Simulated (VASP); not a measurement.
# VASP on Fe2O3 (Hematite): levels and jobs varied, part 3 of 5

Aim: see what Fe2O3 (Hematite) gives as the level of theory, the job and the settings change. The start is a cell from a database of measured crystal structures.

VASP 6.6.1, plane waves and PAW; the level of theory is named at each step.

Still holding for the runs below: The magnetic state follows from one typed start and may not be the lowest.

So far, pressure (GPa): step 2 (reference run) -4.24.

## (3) Full relaxation (PBE + D2, through ASE), changed input (continued)

Level of this step: PBE with D2, spin-polarised from a ferromagnetic start; plane waves and PAW (Fe, O) (VASP).

OUTCAR, selected parts (step 3):

```text
 Found     44 irreducible k-points:

   k-points           NKPTS =     44   k-points in BZ     NKDIM =     44   number of bands    NBANDS=     49

   NELECT =      68.0000    total number of electrons

 E-fermi :   5.8064

 spin component 1
 k-point     1 :       0.0000    0.0000    0.0000
  band No.  band energies     occupation
    ...
     32       4.3151      1.00000
     33       4.9313      1.00000
     34       5.3105      1.00000
     35       5.3105      1.00000
     36       5.3237      1.00000
     37       6.2067      0.00000
     38       6.2067      0.00000
     39       6.3765      0.00000
     40       6.3765      0.00000
     41       7.9800      0.00000
    ...

 k-point     2 :       0.1429    0.0000   -0.0000
  band No.  band energies     occupation
    ...
     32       4.3941      1.00000
     33       4.9728      1.00000
     34       5.2092      1.00000
     35       5.2865      1.00000
     36       5.3757      1.00000
     37       6.2042      0.00000
     38       6.2203      0.00000
     39       6.4463      0.00000
     40       6.5248      0.00000
     41       7.8574      0.00000
    ...

 k-point     3 :       0.2857    0.0000   -0.0000
  band No.  band energies     occupation
    ...
     32       4.5965      1.00000
     33       4.9690      1.00000
     34       5.0228      1.00000
     35       5.1778      1.00000
     36       5.3021      1.00000
     37       6.3630      0.00000
     38       6.4597      0.00000
     39       6.5310      0.00000
     40       6.8399      0.00000
     41       7.5243      0.00000
    ...

 k-point     4 :       0.4286    0.0000   -0.0000
  band No.  band energies     occupation
    ...
     32       4.8345      1.00000
     33       4.8751      1.00000
     34       4.8796      1.00000
     35       4.9807      1.00000
     36       5.1027      1.00000
     37       6.6367      0.00000
     38       6.6946      0.00000
     39       6.9310      0.00000
     40       7.0043      0.00000
     41       7.1497      0.00000
    ...

  Number of pair interactions contributing to vdW energy:  334036

  Edisp (eV):   -2.65601

  Total       0.02114     0.02114     0.01907    -0.00000    -0.00000     0.00000
  in kB       0.39315     0.39315     0.35477    -0.00000    -0.00000     0.00000
  external pressure =        0.38 kB  Pullay stress =        0.00 kB

  energy-cutoff  :      520.00
  volume of cell :       86.13
      direct lattice vectors                 reciprocal lattice vectors
     2.378588306  1.373278599  4.394801853     0.210208719  0.121364060  0.075847181
    -2.378588306  1.373278599  4.394801853    -0.210208719  0.121364060  0.075847181
     0.000000000 -2.746557198  4.394801853     0.000000000 -0.242728121  0.075847181

 POSITION                                       TOTAL-FORCE (eV/Angst)
 -----------------------------------------------------------------------------------
      0.00000      0.00000      4.56717        -0.000000     -0.000000      0.008264
      0.00000      0.00000      2.02503        -0.000000     -0.000000     -0.008264
      0.00000      0.00000      8.61723        -0.000000     -0.000000     -0.008264
      0.00000      0.00000     11.15937        -0.000000     -0.000000      0.008264
      0.74732     -1.45215      7.69090        -0.003603     -0.006240     -0.000000
     -1.63126      0.07887      7.69090        -0.003603      0.006240     -0.000000
      0.88394      1.37328      7.69090         0.007206     -0.000000     -0.000000
     -0.74732      1.45215      5.49350         0.003603      0.006240     -0.000000
      1.63126     -0.07887      5.49350         0.003603     -0.006240     -0.000000
     -0.88394     -1.37328      5.49350        -0.007206     -0.000000     -0.000000
 -----------------------------------------------------------------------------------
    total drift:                                0.000000     -0.000000     -0.000000

  FREE ENERGIE OF THE ION-ELECTRON SYSTEM (eV)
  ---------------------------------------------------
  free  energy   TOTEN  =       -76.9927051666 eV

  energy  without entropy=      -76.9785972260  energy(sigma->0) =      -76.98565120

 reached required accuracy - stopping structural energy minimisation

 total charge
# of ion       s       p       d       tot
------------------------------------------
    1        0.418   0.671   6.331   7.420
    2        0.418   0.671   6.331   7.420
    3        0.418   0.671   6.331   7.420
    4        0.418   0.671   6.331   7.420
    5        1.560   3.459   0.000   5.019
    6        1.560   3.459   0.000   5.019
    7        1.560   3.459   0.000   5.019
    8        1.560   3.459   0.000   5.019
    9        1.560   3.459   0.000   5.019
   10        1.560   3.459   0.000   5.019
--------------------------------------------------
tot         11.028  23.443  25.324  59.795

 magnetization (x)
# of ion       s       p       d       tot
------------------------------------------
    1        0.007   0.010   0.929   0.946
    2        0.007   0.010   0.929   0.946
    3        0.007   0.010   0.929   0.946
    4        0.007   0.010   0.929   0.946
    5        0.000   0.025   0.000   0.026
    6        0.000   0.025   0.000   0.026
    7        0.000   0.025   0.000   0.026
    8        0.000   0.025   0.000   0.026
    9        0.000   0.025   0.000   0.026
   10        0.000   0.025   0.000   0.026
--------------------------------------------------
tot          0.029   0.194   3.717   3.940

[... 5 parts as in an earlier step ...]

[... 11 further parts left out ...]
```

CONTCAR:

```
Fe O
   1.00000000000000
     2.3785883064331710    1.3732785990199687    4.3948018531937389
    -2.3785883064331710    1.3732785990199687    4.3948018531937389
     0.0000000000000000   -2.7465571980399375    4.3948018531937389
  Fe              O
     4     6
Direct
     0.3464071157518038    0.3464071157518038    0.3464071157518038
     0.1535928842445655    0.1535928842445655    0.1535928842445655
     0.6535928842481965    0.6535928842481965    0.6535928842481965
     0.8464071157554344    0.8464071157554344    0.8464071157554344
     0.5641884222550734    0.2499999999984865    0.9358115777409973
     0.2499999999978826    0.9358115777412958    0.5641884222553718
     0.9358115777416013    0.5641884222547678    0.2499999999981881
     0.4358115777449258    0.7500000000015135    0.0641884222590037
     0.7500000000021174    0.0641884222587053    0.4358115777446274
     0.0641884222583998    0.4358115777452313    0.7500000000018119
```

ALGO acts on the way to self-consistency or on speed; a fully converged result doesn't depend on them, though slow mixing can meet EDIFF with the stress still off. After so large a change of volume the plane waves of the start cell no longer fit, so the final stress carries a basis-set error. The run keeps the 12 symmetry operations of its start, so it cannot find a distortion of lower symmetry.

The steps of the relaxation:

| step | energy less that of the first step (eV) | largest force (eV/Å) | pressure (GPa) | volume (Å³) |
| --- | --- | --- | --- | --- |
| 1 | 0.0000 | 0.6475 | -8.15 | 100.91 |
| 2 | -0.1842 | 0.7632 | -7.21 | 97.94 |
| 3 | -1.0599 | 0.4865 | -2.94 | 87.26 |
| 4 | -0.8816 | 0.2713 | 17.08 | 81.73 |
| 5 | -1.0932 | 0.3029 | -0.35 | 86.37 |
| 6 | -1.1009 | 0.2205 | -0.08 | 86.28 |
| 7 | -1.1087 | 0.1168 | -0.05 | 86.23 |
| 8 | -1.1135 | 0.0362 | 0.00 | 86.18 |
| 9 | -1.1147 | 0.0152 | -0.04 | 86.17 |
| 10 | -1.1154 | 0.0303 | 0.04 | 86.12 |
| 11 | -1.1155 | 0.0277 | 0.02 | 86.12 |
| 12 | -1.1155 | 0.0213 | 0.03 | 86.13 |
| 13 | -1.1156 | 0.0165 | -0.02 | 86.14 |
| 14 | -1.1157 | 0.0125 | 0.04 | 86.12 |
| 15 | -1.1157 | 0.0083 | 0.04 | 86.13 |

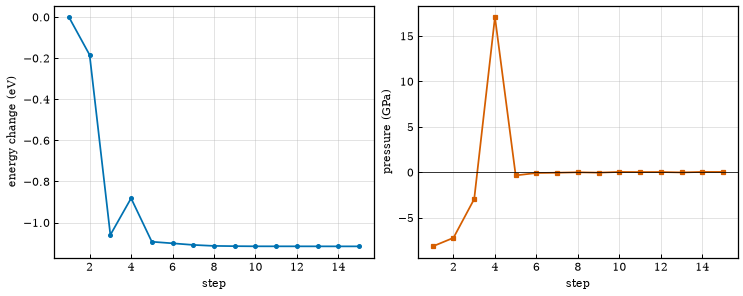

Energy and pressure along the relaxation.

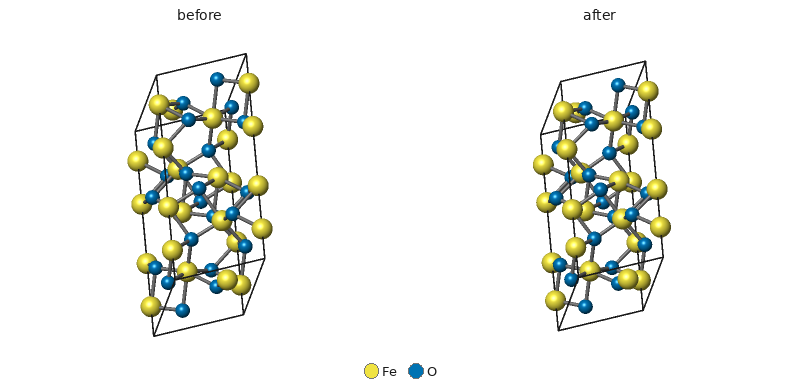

Before and after, at one scale.

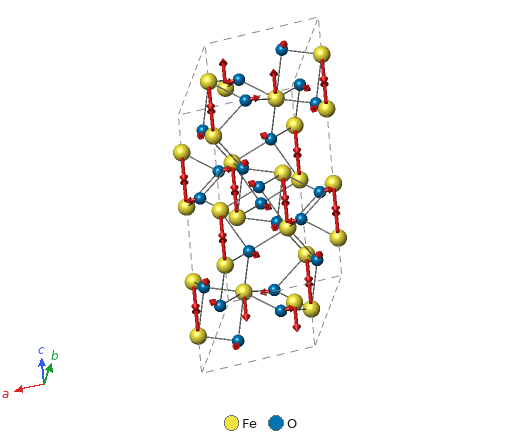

Displacements in the relaxation, exaggerated, measured against the changing cell; the longest in the cell stands for 0.12 Å. Some periodic images of atoms are drawn too.

| conventional cell, symmetrised | before | after | change |
| --- | --- | --- | --- |
| a (Å) | 5.038 | 4.757 | -5.6 % |
| b (Å) | 5.038 | 4.757 | -5.6 % |
| c (Å) | 13.772 | 13.184 | -4.3 % |
| volume (Å³/atom) | 10.09 | 8.61 | -14.6 % |

The atoms that moved most (Å, as changes of fractional coordinates times the final cell):

| atom | dx | dy | dz | length |
| --- | --- | --- | --- | --- |
| Fe2 | 0.000 | 0.000 | 0.117 | 0.117 |
| Fe3 | 0.000 | 0.000 | 0.117 | 0.117 |
| Fe1 | 0.000 | 0.000 | -0.117 | 0.117 |
| Fe4 | 0.000 | 0.000 | -0.117 | 0.117 |
| O7 | -0.039 | 0.000 | 0.000 | 0.039 |
| O10 | 0.039 | 0.000 | 0.000 | 0.039 |
| O5 | 0.020 | 0.034 | 0.000 | 0.039 |
| O6 | 0.020 | -0.034 | 0.000 | 0.039 |

The relaxed structure:

```xyz
10
Lattice="2.3786 1.3733 4.3948 -2.3786 1.3733 4.3948 0.0000 -2.7466 4.3948" Properties=species:S:1:pos:R:3 pbc="T T T"
Fe    0.0000    0.0000    4.5672
Fe    0.0000    0.0000    2.0250
Fe    0.0000    0.0000    8.6172
Fe    0.0000    0.0000   11.1594
O     0.7473   -1.4522    7.6909
O    -1.6313    0.0789    7.6909
O     0.8839    1.3733    7.6909
O    -0.7473    1.4522    5.4935
O     1.6313   -0.0789    5.4935
O    -0.8839   -1.3733    5.4935
```

Numbers from this step:

* bands: 49
* free energy (TOTEN): -76.9927 eV
* energy at zero smearing: -76.9857 eV
* Fermi energy: 5.806 eV
* pressure: 0.03804 GPa
* moment of the cell, from the last line of the log: 4 μB
* SCF cycles over all ionic steps: 177

Spin moment in the PAW sphere by atom:

| atom | spin moment in the PAW sphere (μB) |
| --- | --- |
| Fe1 | 0.946 |
| Fe2 | 0.946 |
| Fe3 | 0.946 |
| Fe4 | 0.946 |
| O5 | 0.026 |
| O6 | 0.026 |
| O7 | 0.026 |
| O8 | 0.026 |
| O9 | 0.026 |
| O10 | 0.026 |

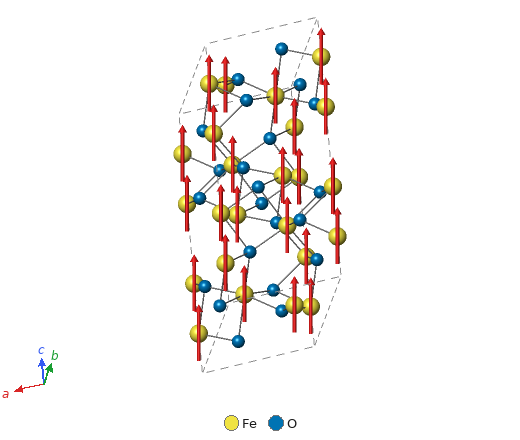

Spin moment in the PAW sphere as arrows, the longest 0.946 μB. Up and down stand for the sign. Arrows give size and sign along the axis of quantisation, drawn up and down the page. Some periodic images of atoms are drawn too.

It ends with a largest force of 0.008 eV/Å and a pressure of 0.04 GPa.

## (4) Relaxing cell and atoms (optB86b-vdW + U, through ASE)

This step: optB86b-vdW, DFT+U (Fe d 2 eV), spin-polarised from an antiferromagnetic start; plane waves and PAW (Fe_sv, O) (VASP 6.6.1).

The start need not lie at this functional's minimum. ISIF = 3 frees volume, shape and positions, and EDIFFG sets the threshold on forces and stress at which the search stops. optB86b-vdW pairs nonlocal correlation with a less repulsive exchange of B86b form. LUSE_VDW switches on a nonlocal correlation term for dispersion. A Hubbard U penalises fractional filling of the localised shell, which semilocal functionals favour.

Input file run.py:

```python
import numpy as np
from ase.calculators.vasp import Vasp
from ase import Atoms

atoms = Atoms(['Fe', 'Fe', 'Fe', 'Fe', 'O', 'O', 'O', 'O', 'O', 'O'],
              cell=[[2.41391732, 1.39367582, 4.39916228], [-2.41391732, 1.39367582, 4.39916228], [0.0, -2.78735163, 4.39916228]],
              scaled_positions=[[0.3553, 0.3553, 0.3553], [0.1447, 0.1447, 0.1447], [0.6447, 0.6447, 0.6447], [0.8553, 0.8553, 0.8553], [0.5559, 0.25, 0.9441], [0.25, 0.9441, 0.5559], [0.9441, 0.5559, 0.25], [0.4441, 0.75, 0.0559], [0.75, 0.0559, 0.4441], [0.0559, 0.4441, 0.75]],
              pbc=True)

calc = Vasp(
    pp='PBE',
    prec='Accurate',
    encut=520,
    ediff=1e-06,
    nelm=100,
    ismear=-1,
    sigma=0.05,
    lreal=False,
    algo='Normal',
    gga='MK',
    aggac=0.0,
    luse_vdw=True,
    param1=0.1234,
    param2=1.0,
    lasph=True,
    nbands=67,
    ispin=2,
    ldau=True,
    ldautype=2,
    ldaul=[2, -1],
    ldauu=[2.0, 0.0],
    ldauj=[0.0, 0.0],
    ldauprint=1,
    lmaxmix=4,
    lorbit=11,
    lwave=False,
    lcharg=False,
    kpar=4,
    ibrion=2,
    nsw=60,
    isif=3,
    ediffg=-0.01,
    pp_version='64',
    setups={'Fe': '_sv', 'O': ''},
    kpts=(7, 7, 7),
    gamma=True,
    txt='vasp.out',
    magmom=[3.0, -3.0, 3.0, -3.0, 0.0, 0.0, 0.0, 0.0, 0.0, 0.0],
)
atoms.calc = calc

print("energy (eV):", round(atoms.get_potential_energy(), 6))
print("Fermi level (eV):", round(calc.get_fermi_level(), 4))
print("forces (eV/A):")
print(np.round(atoms.get_forces(), 4))
print("stress (GPa, Voigt, tension positive):", np.round(atoms.get_stress() * 160.21766, 3))
print("magnetic moment (muB):", round(atoms.get_magnetic_moment(), 3))
print("cell (A, degrees):", np.round(atoms.cell.cellpar(), 4))
print("volume (A^3):", round(atoms.get_volume(), 4))
print("positions:")
print(np.round(atoms.get_scaled_positions(), 5))
```

The projector-augmented-wave data sets are Fe_sv and O (PBE family, release 64).

On the command line:

```sh
$ export ASE_VASP_COMMAND="mpirun -np 4 vasp_std"
$ python run.py
```

The program printed:

```text
energy (eV): -47.407192
Fermi level (eV): 7.2423
forces (eV/A):
[[-0.     -0.     -0.0032]
 [-0.      0.      0.0032]
 [-0.      0.      0.0032]
 [-0.     -0.     -0.0032]
 [ 0.0022  0.0039  0.    ]
 [ 0.0022 -0.0039 -0.    ]
 [-0.0045 -0.     -0.    ]
 [-0.0022 -0.0039 -0.    ]
 [-0.0022  0.0039  0.    ]
 [ 0.0045 -0.     -0.    ]]
stress (GPa, Voigt, tension positive): [ 0.047  0.047 -0.045 -0.    -0.    -0.   ]
magnetic moment (muB): 0.0
cell (A, degrees): [ 5.4228  5.4228  5.4228 55.1132 55.1132 55.1132]
volume (A^3): 99.944
positions:
[[0.35583 0.35583 0.35583]
 [0.14417 0.14417 0.14417]
 [0.64417 0.64417 0.64417]
 [0.85583 0.85583 0.85583]
 [0.55752 0.25    0.94248]
 [0.25    0.94248 0.55752]
 [0.94248 0.55752 0.25   ]
 [0.44248 0.75    0.05752]
 [0.75    0.05752 0.44248]
 [0.05752 0.44248 0.75   ]]
```

Elapsed: 29 min, on 4 MPI ranks of Intel Xeon 6975P-C (Granite Rapids), shared host; peak memory 3.5 GiB.

The INCAR that ASE wrote:

```
AGGAC = 0.000000
ENCUT = 520.000000
PARAM1 = 0.123400
PARAM2 = 1.000000
SIGMA = 0.050000
EDIFF = 1.00e-06
EDIFFG = -1.00e-02
ALGO = Normal
GGA = MK
PREC = Accurate
IBRION = 2
ISIF = 3
ISMEAR = -1
ISPIN = 2
KPAR = 4
LDAUPRINT = 1
LDAUTYPE = 2
LMAXMIX = 4
LORBIT = 11
NBANDS = 67
NELM = 100
NSW = 60
LDAUL = 2 -1
MAGMOM = 1*3.0000 1*-3.0000 1*3.0000 1*-3.0000 6*0.0000
LDAUU = 2.0 0.0
LDAUJ = 0.0 0.0
LASPH = .TRUE.
LCHARG = .FALSE.
LDAU = .TRUE.
LUSE_VDW = .TRUE.
LWAVE = .FALSE.
LREAL = .FALSE.
```

The KPOINTS that ASE wrote:

```
KPOINTS created by Atomic Simulation Environment
0
Gamma
7 7 7
0 0 0
```

## Going back: LASPH was left off

The main run discussed here is shown in an earlier part, not in this one.

The input of the run of Fe2O3 at PBE doesn't set LASPH, which is off by default. Inside the PAW spheres, exchange and correlation then miss part of what the density's non-spherical shape contributes. That usually matters most for d and f shells, such as those of Fe, and VASP doesn't warn of it.

The rerun turns LASPH on. Its thresholds are tighter too, and the first input is also run with tightened thresholds, to tell their effect from the setting's. Changes to INCAR:

```diff
-EDIFF = 1E-06
+EDIFF = 1E-08
-NELM = 100
+NELM = 300
+LASPH = .TRUE.
```

The runs side by side:

| run | LASPH | pressure (GPa) | wall time |
| --- | --- | --- | --- |
| first run | off | -4.24 | 2.2 min |
| tighter thresholds | off | -4.26 | 3.9 min |
| rerun | on | -4.85 | 3.8 min |

The first run was on 4 MPI ranks of Intel Xeon 6975P-C (Granite Rapids), shared host. The new runs used another build of VASP 6.6.1, on 4 MPI ranks of AMD EPYC (Zen 3) in a virtual machine, shared host.

Other runs of this study shared this setting, and were rerun too:

| run | quantity | first | rerun | wall time, on various hosts |
| --- | --- | --- | --- | --- |
| PBE with D2 cell relaxation | lattice constant a (Å) | 4.757 | 4.763 | 17 min (4 ranks) → 10 min (8 ranks) |
|  | lattice constant c (Å) | 13.184 | 13.156 |  |

The pressure goes from -4.24 to -4.85 GPa. These values supersede the first ones. Other numbers and conclusions above still rest on the first settings, and may be off too.

(Continued in part 4 of 5.)

[Lines on the potential files, build, host, timing and source positions are cut from VASP's logs without a mark.]

[Logs are printed without paths, hosts, clocks, repeated set-up lines and the standing remarks that a program may print on its own settings, such as how far it seeks lower states.]

[Hosts, paths, dates, database ids (printed as entryN), source tags and the programs' standing remarks are cut or masked in the printed files.]

[In band tables of VASP the shares of atoms and orbitals are scaled to a sum of 1 inside the atoms' spheres.]
